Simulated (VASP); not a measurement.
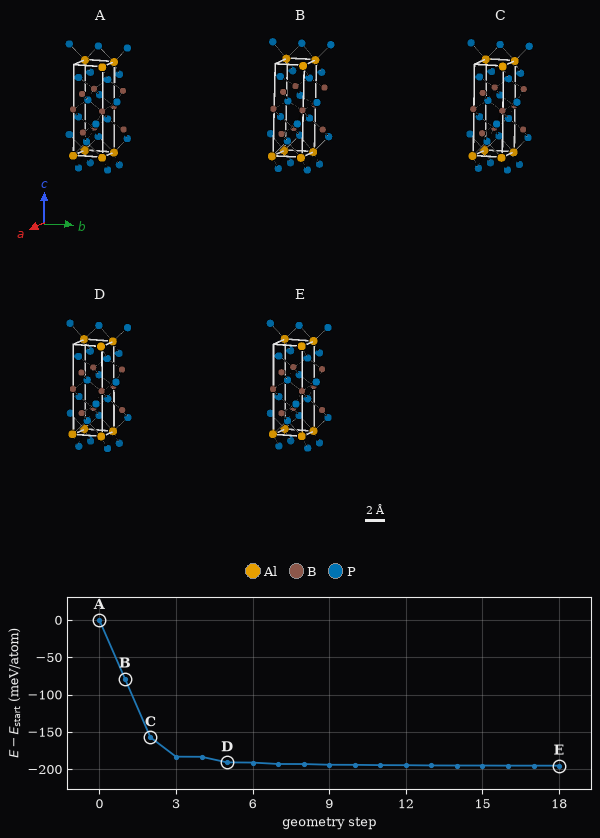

Frames of a relaxation of crystalline AlB3P4 (a generated structure, set up in P1), marked on the history of the run. The picture is a ball-and-stick view of the cell of the calculation, seen slightly off an axis.

The run lets cell and atoms move.

These are results of Kohn-Sham DFT of a periodic cell, PBE, VASP PAW PBE potentials, recommended in VASP 6.6.1, not measurements.

Input
```
PREC = Normal
ENCUT = 520
EDIFF = 1E-5
ISMEAR = 0
SIGMA = 0.15
LREAL = Auto
LASPH = T
NELM = 80
ALGO = Fast
ISIF = 3
LWAVE = F
LCHARG = F
GGA = PE
IBRION = 2
NSW = 110
EDIFFG = -0.03
ISYM = 0
KPAR = 2
```

Run as
```bash
cat potpaw_PBE.64/Al/POTCAR potpaw_PBE.64/B/POTCAR potpaw_PBE.64/P/POTCAR > POTCAR
mpirun -np 2 vasp_std > vasp.out
```

What happens along the run?

Answer. A B atom moves most relative to the cell: 0.19 Å roughly along [1 −2 −1]. By element the largest moves are B 0.19 Å, Al 0.16 Å, P 0.15 Å. The volume changes by +0.7 %, with a 3.285 → 3.344 Å (+1.8 %), b 3.362 → 3.345 Å (−0.5 %), c 9.888 → 9.832 Å (−0.6 %), α 89.8° → 90.0°, β 90.2° → 90.1°, γ 90.8° → 90.0°. Some distances before and after: B–P 1.741 → 2.010 Å, Al–P 2.483 → 2.301 Å, B–P 1.835 → 2.010 Å, B–P 1.855 → 2.013 Å. Bond angles that change, for instance: Al–P–B 127.6° → 112.6°, P–B–P 102.2° → 113.2°, B–P–B 102.2° → 113.2°. The space group stays P1 (No. 1). After 18 geometry steps the energy has fallen by 195 meV per atom. Largest force component: 4.1 eV/Å at the start, 0.022 eV/Å at the end. Pressure: 4.36 GPa at the start and −0.02 GPa at the end. From step 0 to 1: B and P atoms move most (0.26 Å), volume +5.4 %, energy −78.5 meV per atom. From step 1 to 2: B and P atoms move most (0.12 Å), volume −2.5 %, energy −78.7 meV per atom. From step 2 to 5: the Al atom moves most (0.08 Å), volume −2.4 %, energy −33.6 meV per atom. From step 5 to 18: the Al atom moves most (0.08 Å), volume +0.4 %, energy −4.4 meV per atom.

The PBE cell relaxation behind this (8 atoms in its input) needed 2.7 min of wall time on 2 MPI ranks of Intel Xeon 6975P-C (Granite Rapids). The host was shared, so the time is rough.

A closer look at the VASP input:

The output of the VASP run above holds a warning:

```
You have a (more or less) 'small supercell' and for smaller cells
it is recommended to use the reciprocal-space projection scheme!
The real-space optimization is not efficient for small cells and it
is also less accurate ...
Therefore, set LREAL=.FALSE. in the INCAR file.
```

LREAL = Auto evaluates the projectors on a real-space grid. That approximation is meant to save time in large cells, and LREAL = .FALSE. avoids its error.

The run was repeated with this line in the INCAR, all else as before:

```
LREAL = .FALSE.
```

The warning no longer appears.

|  | first run | second run |
| --- | --- | --- |
| relaxed length of the first cell vector (Å) | 3.344 | 3.344 |
| relaxed length of the second cell vector (Å) | 3.345 | 3.345 |
| relaxed length of the third cell vector (Å) | 9.832 | 9.832 |

Here the values hardly move, which could only be known by checking.

Both runs used VASP 6.6.1, the later one in a build with local bug fixes. The second took 259 s on one core of an Intel Xeon 6975P-C, on a shared host.
